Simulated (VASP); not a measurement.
## SiC: geometry relaxation (part 2 of 3)

The same run, continued: SiC (P6₃mc, 4 atoms in the cell); Kohn-Sham DFT of a periodic cell, PBE, VASP PAW PBE potentials, recommended, no spin polarisation (VASP 6.6.1); cutoff 350 eV, 12×12×6 k-mesh, Gaussian smearing of 0.02 eV. The structure derives from an entry of the Crystallography Open Database.

Geometry of the input (Å; fractional positions):
```
3.0760  0.0000  0.0000
-1.5380  2.6639  0.0000
0.0000  0.0000  5.0480
Si 0.3333  0.6667  0.0000
Si 0.6667  0.3333  0.5000
C  0.3333  0.6667  0.3850
C  0.6667  0.3333  0.8850
```

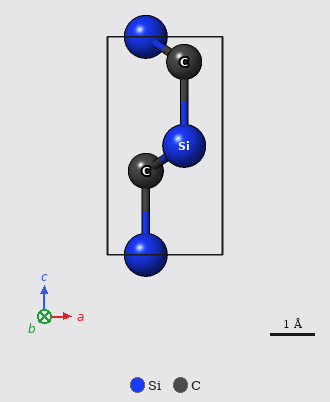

Fig. 1: The input geometry (ball-and-stick view of the cell of the calculation, along the b axis).

**Parts of OUTCAR, continued**
```
 Following reciprocal coordinates:
            Coordinates               Weight
  0.000000  0.000000  0.000000      1.000000
  0.083333 -0.000000  0.000000      6.000000
  0.166667 -0.000000  0.000000      6.000000
  0.250000  0.000000  0.000000      6.000000
  0.333333  0.000000  0.000000      6.000000
  0.416667 -0.000000  0.000000      6.000000
  0.500000  0.000000  0.000000      3.000000
  0.083333  0.083333  0.000000      6.000000
  0.166667  0.083333  0.000000     12.000000
  0.250000  0.083333  0.000000     12.000000
  0.333333  0.083333  0.000000     12.000000
  0.416667  0.083333  0.000000     12.000000
  0.166667  0.166667  0.000000      6.000000
  0.250000  0.166667  0.000000     12.000000
  0.333333  0.166667  0.000000     12.000000
  0.416667  0.166667  0.000000      6.000000
  0.250000  0.250000  0.000000      6.000000
  0.333333  0.250000  0.000000     12.000000
  0.333333  0.333333  0.000000      2.000000
  0.000000  0.000000  0.166667      2.000000
  0.083333 -0.000000  0.166667     12.000000
  0.166667 -0.000000  0.166667     12.000000
  0.250000  0.000000  0.166667     12.000000
  0.333333  0.000000  0.166667     12.000000
 [... further k-points ...]
   k-points           NKPTS =     76   k-points in BZ     NKDIM =     76   number of bands    NBANDS=     12
   number of dos      NEDOS =    301   number of ions     NIONS =      4
   total plane-waves  NPLWV =  12800
   dimension x,y,z NGX =    20 NGY =   20 NGZ =   32
   dimension x,y,z NGXF=    40 NGYF=   40 NGZF=   64
   ions per type =               2   2
   NGX,Y,Z   is equivalent  to a cutoff of  10.81, 10.81, 10.54 a.u.
   NGXF,Y,Z  is equivalent  to a cutoff of  21.62, 21.62, 21.08 a.u.
 SYSTEM =  unknown system
   PREC   = accura    normal or accurate (medium, high low for compatibility)
   ISTART =      0    job   : 0-new  1-cont  2-samecut
   ICHARG =      2    charge: 1-file 2-atom 10-const
   ISPIN  =      1    spin polarized calculation?
   LNONCOLLINEAR =      F non collinear calculations
   LSORBIT =      F    spin-orbit coupling
   LASPH  =      T    aspherical Exc in radial PAW
   ENCUT  =  350.0 eV  25.72 Ry    5.07 a.u.   4.69  4.69  7.70*2*pi/ulx,y,z
   NELM   =     80;   NELMIN=  2; NELMDL= -5     # of ELM steps
   EDIFF  = 0.1E-06   stopping-criterion for ELM
   LREAL  =      F    real-space projection
   EDIFFG = -.2E-02   stopping-criterion for IOM
   NSW    =     80    number of steps for IOM
   IBRION =      2    ionic relax: 0-MD 1-quasi-New 2-CG
   NFREE  =      1    steps in history (QN), initial steepest desc. (CG)
   ISIF   =      3    stress and relaxation
   ISYM   =      2    0-nonsym 1-usesym 2-fastsym
   POTIM  = 0.5000    time-step for ionic-motion
   TEBEG  =    0.0;   TEEND  =   0.0 temperature during run
   PSTRESS=    0.0 pullay stress
   NELECT =      16.0000    total number of electrons
   NUPDOWN=      -1.0000    fix difference up-down
   EMIN   =  10.00;   EMAX   =-10.00  energy-range for DOS
   EFERMI =   0.00;   METHOD = LEGACY
   ISMEAR =     0;   SIGMA  =   0.02  broadening in eV -4-tet -1-fermi 0-gaus
   EFERMI_NEDOS =   21; number of points for ismear=-14 and -15
   IALGO  =     38    algorithm
   IMIX   =      4    mixing-type and parameters
     AMIX     =   0.40;   BMIX     =  1.00
     AMIX_MAG =   1.60;   BMIX_MAG =  1.00
  volume/ion in A,a.u.               =      10.34        69.78
  Fermi-wavevector in a.u.,A,eV,Ry     =   1.192817  2.254098 19.358549  1.422813
  Thomas-Fermi vector in A             =   2.328847
   LORBIT       =      0    0 simple, 1 ext, 2 COOP (PROOUT), +10 PAW based schemes
   GGA     = PE    functional components
   LHFCALC =     F    Hartree Fock is set to
   AEXX    =    0.0000 exact exchange contribution
   IVDW    =     0    specifies the selected vdW correction
   LEPSILON=     F    determine dielectric tensor
   LRPA    =     F    only Hartree local field effects (RPA)
 conjugate gradient relaxation of ions
 non-spin polarized calculation
 Gauss-broadening in eV      SIGMA  =   0.02
  energy-cutoff  :      350.00
  volume of cell :       41.36
 maximum number of plane-waves:       628
 NGX is ok and might be reduce to    20
   NGX =  9   NGY =  9   NGZ = 15

--------------------------------------- Ionic step        1  -------------------------------------------

 number of electron      16.0000001 magnetization

 Free energy of the ion-electron system (eV)
  ---------------------------------------------------
  ext. energy  EPLUGINS =         0.00000000
  ---------------------------------------------------
  free energy    TOTEN  =       -30.08040406 eV

  energy without entropy =      -30.08040406  energy(sigma->0) =      -30.08040406

------------------------ aborting loop because EDIFF is reached ----------------------------------------

  FORCE on cell =-STRESS in cart. coord.  units (eV):
  Direction    XX          YY          ZZ          XY          YZ          ZX
  --------------------------------------------------------------------------------------
  -------------------------------------------------------------------------------------
  Total        0.4566477      0.4566477     -0.7723605      0.0000000      0.0000000      0.0000000
  in kB       17.6876110     17.6876109    -29.9163084      0.0000000      0.0000000      0.0000000
  external PRESSURE =       1.8196378 kB  Pullay stress =       0.0000000 kB

 VOLUME and BASIS-vectors are now :
 -----------------------------------------------------------------------------
  energy-cutoff  :      350.00
  volume of cell :       41.36
      direct lattice vectors                 reciprocal lattice vectors
     3.076000000  0.000000000  0.000000000     0.325097529  0.187695146  0.000000000
    -1.538000000  2.663894140  0.000000000     0.000000000  0.375390292  0.000000000
     0.000000000  0.000000000  5.048000000     0.000000000  0.000000000  0.198098257

 POSITION                                       TOTAL-FORCE (eV/Angst)
 -----------------------------------------------------------------------------------
     -0.00000      1.77593      0.00000         0.000000     -0.000000      0.747002
      1.53800      0.88796      2.52400        -0.000000      0.000000      0.747002
     -0.00000      1.77593      1.94348         0.000000     -0.000000     -0.747002
      1.53800      0.88796      4.46748        -0.000000      0.000000     -0.747002
 -----------------------------------------------------------------------------------
    total drift:                               -0.000004      0.000002     -0.000204

  FREE ENERGIE OF THE ION-ELECTRON SYSTEM (eV)
  ---------------------------------------------------
  free  energy   TOTEN  =       -30.0804040554 eV

  energy  without entropy=      -30.0804040554  energy(sigma->0) =      -30.08040406

--------------------------------------- Ionic step        2  -------------------------------------------

 number of electron      15.9999998 magnetization

------------------------ aborting loop because EDIFF is reached ----------------------------------------

  FORCE on cell =-STRESS in cart. coord.  units (eV):
  Direction    XX          YY          ZZ          XY          YZ          ZX
  --------------------------------------------------------------------------------------
  -------------------------------------------------------------------------------------
  Total       -1.1166880     -1.1166880      2.0351354      0.0000000      0.0000000      0.0000000
  in kB      -43.1830876    -43.1830875     78.7000751      0.0000000      0.0000000      0.0000000
  external PRESSURE =      -2.5553667 kB  Pullay stress =       0.0000000 kB

 VOLUME and BASIS-vectors are now :
 -----------------------------------------------------------------------------
  energy-cutoff  :      350.00
  volume of cell :       41.43
      direct lattice vectors                 reciprocal lattice vectors
     3.092940989  0.000000000  0.000000000     0.323316870  0.186667082 -0.000000000
    -1.546470495  2.678565467 -0.000000000    -0.000000000  0.373334164  0.000000000
     0.000000000  0.000000000  5.000976970    -0.000000000  0.000000000  0.199960929

 POSITION                                       TOTAL-FORCE (eV/Angst)
 -----------------------------------------------------------------------------------
     -0.00000      1.78571      0.03570        -0.000000      0.000000     -0.664889
      1.54647      0.89286      2.53619        -0.000000      0.000000     -0.664889
     -0.00000      1.78571      1.88967         0.000000     -0.000000      0.664889
      1.54647      0.89286      4.39016         0.000000      0.000000      0.664889
 -----------------------------------------------------------------------------------
    total drift:                               -0.000005      0.000002     -0.000225

  FREE ENERGIE OF THE ION-ELECTRON SYSTEM (eV)
  ---------------------------------------------------
  free  energy   TOTEN  =       -30.0843750895 eV

  energy  without entropy=      -30.0843750895  energy(sigma->0) =      -30.08437509

--------------------------------------- Ionic step        3  -------------------------------------------

 number of electron      16.0000000 magnetization

------------------------ aborting loop because EDIFF is reached ----------------------------------------

  FORCE on cell =-STRESS in cart. coord.  units (eV):
  Direction    XX          YY          ZZ          XY          YZ          ZX
  --------------------------------------------------------------------------------------
  -------------------------------------------------------------------------------------
  Total       -0.3948315     -0.3948315      0.5325013      0.0000000      0.0000000      0.0000000
  in kB      -15.2797626    -15.2797626     20.6075090      0.0000000      0.0000000      0.0000000
  external PRESSURE =      -3.3173387 kB  Pullay stress =       0.0000000 kB

 VOLUME and BASIS-vectors are now :
 -----------------------------------------------------------------------------
  energy-cutoff  :      350.00
  volume of cell :       41.40
      direct lattice vectors                 reciprocal lattice vectors
     3.084999391  0.000000000  0.000000000     0.324149173  0.187147612 -0.000000000
    -1.542499695  2.671687841 -0.000000000    -0.000000000  0.374295224  0.000000000
     0.000000000  0.000000000  5.023020430    -0.000000000  0.000000000  0.199083403

 POSITION                                       TOTAL-FORCE (eV/Angst)
 -----------------------------------------------------------------------------------
     -0.00000      1.78113      0.01889         0.000000     -0.000000      0.070508
      1.54250      0.89056      2.53040         0.000000     -0.000000      0.070508
     -0.00000      1.78113      1.91497        -0.000000      0.000000     -0.070508
      1.54250      0.89056      4.42648        -0.000000     -0.000000     -0.070508
 -----------------------------------------------------------------------------------
    total drift:                               -0.000004      0.000002     -0.000641

  FREE ENERGIE OF THE ION-ELECTRON SYSTEM (eV)
  ---------------------------------------------------
  free  energy   TOTEN  =       -30.1131800419 eV

  energy  without entropy=      -30.1131800419  energy(sigma->0) =      -30.11318004

--------------------------------------- Ionic step        4  -------------------------------------------

 number of electron      16.0000000 magnetization

------------------------ aborting loop because EDIFF is reached ----------------------------------------

  FORCE on cell =-STRESS in cart. coord.  units (eV):
  Direction    XX          YY          ZZ          XY          YZ          ZX
  --------------------------------------------------------------------------------------
  -------------------------------------------------------------------------------------
  Total        0.1471107      0.1471107     -0.0240912      0.0000000      0.0000000      0.0000000
  in kB        5.7087663      5.7087663     -0.9348809      0.0000000      0.0000000      0.0000000
  external PRESSURE =       3.4942172 kB  Pullay stress =       0.0000000 kB

 VOLUME and BASIS-vectors are now :
 -----------------------------------------------------------------------------
  energy-cutoff  :      350.00
  volume of cell :       41.29
      direct lattice vectors                 reciprocal lattice vectors
     3.072621706  0.000000000 -0.000000000     0.325454968  0.187901514 -0.000000000
    -1.536310853  2.660968451 -0.000000000    -0.000000000  0.375803027  0.000000000
     0.000000000  0.000000000  5.049678973    -0.000000000  0.000000000  0.198032391

 POSITION                                       TOTAL-FORCE (eV/Angst)
 -----------------------------------------------------------------------------------
     -0.00000      1.77398      0.02408        -0.000000     -0.000000     -0.018374
      1.53631      0.88699      2.54892        -0.000000     -0.000000     -0.018374
     -0.00000      1.77398      1.92004         0.000000      0.000000      0.018374
      1.53631      0.88699      4.44488         0.000000     -0.000000      0.018374
```

(Continued in part 3 of 3.)

Run time: the PBE cell relaxation behind this (4 atoms in its input) took 24 s of wall time on 4 MPI ranks of Intel Xeon Platinum 8259CL (Skylake/Cascade Lake). Command: `mpirun -np 4 vasp_std > vasp.out`. The host was shared with other jobs, which can slow a run.

Checking the settings:

A setting needs another look in the VASP run above. ENCUT = 350 eV lies below the default cutoff (ENMAX) of the C potential. An incomplete basis shows most in the stress, where it acts as a false pressure (Pulay stress), and so also in a relaxed cell. The usual choice for stresses is about 1.3 times the largest ENMAX.

The run was repeated with this line in the INCAR, all else as before:

```
ENCUT = 520
```

|  | first run | second run |
| --- | --- | --- |
| relaxed volume per atom (Å³) | 10.34 | 10.50 |
| relaxed length of the first cell vector (Å) | 3.076 | 3.092 |
| relaxed length of the third cell vector (Å) | 5.047 | 5.074 |

With the change the relaxed volume per atom grows by 0.16 Å³ (1.5 %). As far as this setting goes, the second run's values are the better ones. The other settings and the input cell are as before, and weren't tested.

Both runs used VASP 6.6.1, the later one in a build with local bug fixes that don't change this comparison. The second took 56 s on one core of an Intel Xeon 6975P-C, on a shared host.
